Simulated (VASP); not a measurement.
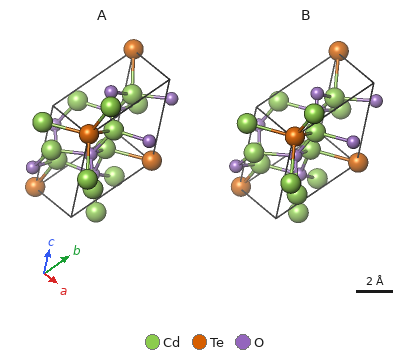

Two geometries of solid Cd4TeO3 (a generated structure, set up in P1), drawn at one scale. One is the start of a relaxation, the other its converged end. Style: ball-and-stick. Shown: the cell of the calculation, reduced to other axes, slightly off an axis. Lengths and directions refer to the drawn axes.

All numbers below come from Kohn-Sham DFT of a periodic cell, PBE, VASP PAW PBE potentials, recommended in VASP 6.6.1. (plane-wave cutoff 520 eV; k-point mesh 6 × 6 × 6; occupations gaussian; smearing width 0.15 eV; no spin polarisation)

Question: Which of the two is the end point?

Answer: Structure A is the relaxed one. The run lets cell and atoms move. Over 23 geometry steps the energy falls by 0.709 eV per cell of the calculation. Largest force component: 1.6 eV/Å at the start, 0.022 eV/Å at the end. Pressure: 3.57 GPa at the start and −0.01 GPa at the end. The atom that moves furthest relative to the cell is a Cd atom (0.21 Å along [−2 1 2]). Largest moves by element: Cd 0.21 Å, O 0.17 Å, Te 0.17 Å. The drawn cell changes as follows: a 5.625 → 5.652 Å (+0.5 %), b 5.628 → 5.656 Å (+0.5 %), c 6.344 → 6.496 Å (+2.4 %), β 65.4° → 64.0°; the volume changes by +1.7 %. Some distances before and after: Cd–O 2.529 → 2.291 Å, Cd–O 2.071 → 2.282 Å, Cd–O 2.089 → 2.287 Å, Cd–O 2.104 → 2.277 Å. Bond angles that change, for instance: Cd–O–Cd 103.0° → 116.2°, O–Cd–O 125.8° → 115.3°, O–Cd–O 104.8° → 114.5°. The space group stays P1 (No. 1).

The PBE cell relaxation behind this (8 atoms in its input) took 13 min of wall time on 8 MPI ranks of Intel Xeon Platinum 8559C (Emerald Rapids). Command: `mpirun -np 8 vasp_std > vasp.out`. The host was shared, so the time is rough.

A closer look at the VASP input:

The output of the VASP run above holds a warning:

```
You have a (more or less) 'small supercell' and for smaller cells
it is recommended to use the reciprocal-space projection scheme!
The real-space optimization is not efficient for small cells and it
is also less accurate ...
Therefore, set LREAL=.FALSE. in the INCAR file.
```

LREAL = Auto evaluates the projectors on a real-space grid. That approximation is meant to save time in large cells, and LREAL = .FALSE. avoids its error.

The run was repeated with this line in the INCAR, all else as before:

```
LREAL = .FALSE.
```

The warning no longer appears.

|  | first run | second run |
| --- | --- | --- |
| relaxed length of the first cell vector (Å) | 6.496 | 6.494 |

Here the values hardly move, which could only be known by checking. The table's cell vectors are those of the input file, which needn't be the axes named or drawn above.

Both runs used VASP 6.6.1, the later one in a build with local bug fixes that don't change this comparison. The second took 142 min on one core of an Intel Xeon Platinum 8375C, on a shared host.
